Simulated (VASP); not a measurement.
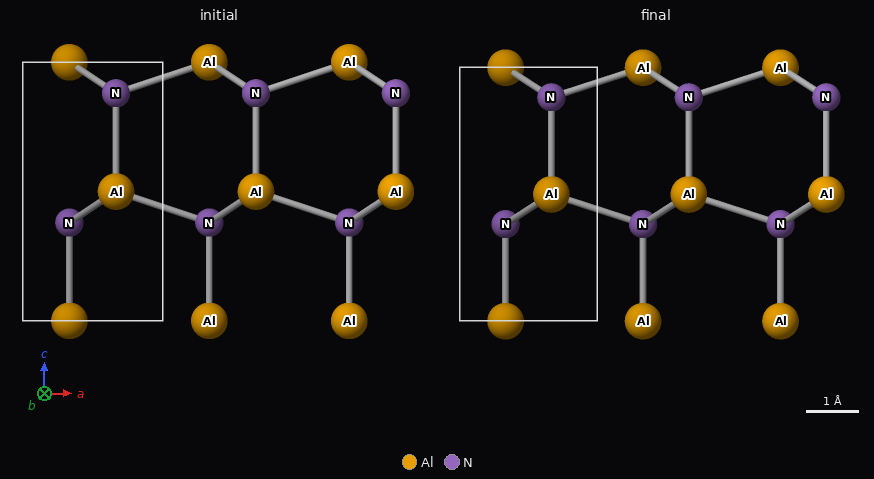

The structure of solid AlN (set up in P6_3mc) before (left) and after (right) a relaxation, at one scale.

The picture is a ball-and-stick view of the cell of the calculation, repeated 3 × 1 × 1 with one cell outlined, seen along the b axis.

The run lets cell and atoms move.

Level of theory: Kohn-Sham DFT of a periodic cell, LDA, VASP PAW LDA potentials, recommended (VASP 6.6.1).

Input
```
SYSTEM = AlN
PREC = Accurate
ENCUT = 350
EDIFF = 1E-7
ISMEAR = 0
SIGMA = 0.02
LREAL = .FALSE.
LASPH = .TRUE.
NELM = 80
ALGO = Fast
ISIF = 3
LWAVE = .FALSE.
LCHARG = .FALSE.
IBRION = 2
NSW = 80
EDIFFG = -0.002
```

Run as
```bash
cat potpaw_LDA.64/Al/POTCAR potpaw_LDA.64/N/POTCAR > POTCAR
mpirun -np 1 vasp_std > vasp.out
```

Q: What changed between the two?

A: The energy falls by 24.9 meV per atom in 7 geometry steps. The largest force component goes from 0.12 to 0.0012 eV/Å. Pressure: −13.52 GPa at the start and −0.01 GPa at the end. The largest moves relative to the cell, 0.007 Å, are those of Al and N atoms. By element the largest moves are Al 0.007 Å, N 0.007 Å. Cell: a = b 3.113 → 3.058 Å (−1.8 %), c 4.981 → 4.884 Å (−1.9 %). Volume −5.4 %. Some distances before and after: Al–N 1.894 → 1.856 Å. The space group stays P6_3mc (No. 186). At step 1 the optimiser overshot: the energy rose above the start, and later steps came back. It ran on 1 thread of AMD EPYC 7R13 Processor (Zen 3), on a shared host.

Cost: the LDA cell relaxation behind this (4 atoms in its input) needed 24 s on one MPI rank of AMD EPYC 7R13 (Zen 3). The machine was shared with other jobs, which can slow a run.

Refining the calculation:

There is a fault in the input of the VASP run above. ENCUT = 350 eV lies below the default cutoff (ENMAX) of the N potential. An incomplete basis shows most in the stress, where it acts as a false pressure (Pulay stress), and so also in a relaxed cell. The usual choice for stresses is about 1.3 times the largest ENMAX.

The run was repeated with this line in the INCAR, and nothing else changed:

```
ENCUT = 520
```

|  | first run | second run |
| --- | --- | --- |
| relaxed volume per atom (Å³) | 9.89 | 10.24 |
| relaxed length of the first cell vector (Å) | 3.058 | 3.092 |
| relaxed length of the third cell vector (Å) | 4.884 | 4.948 |
| gap on the k mesh (eV) | 4.68 | 4.40 |

With the change the relaxed volume per atom grows by 0.35 Å³ (3.5 %) and the gap falls by 0.28 eV. As far as this setting goes, the second run's values are the better ones. The other settings and the input cell are as before, and weren't tested.

Both runs used VASP 6.6.1, the later one in a build with local bug fixes that don't change this comparison. The second took 19 s on one core of an Intel Xeon 6975P-C, on a shared host.
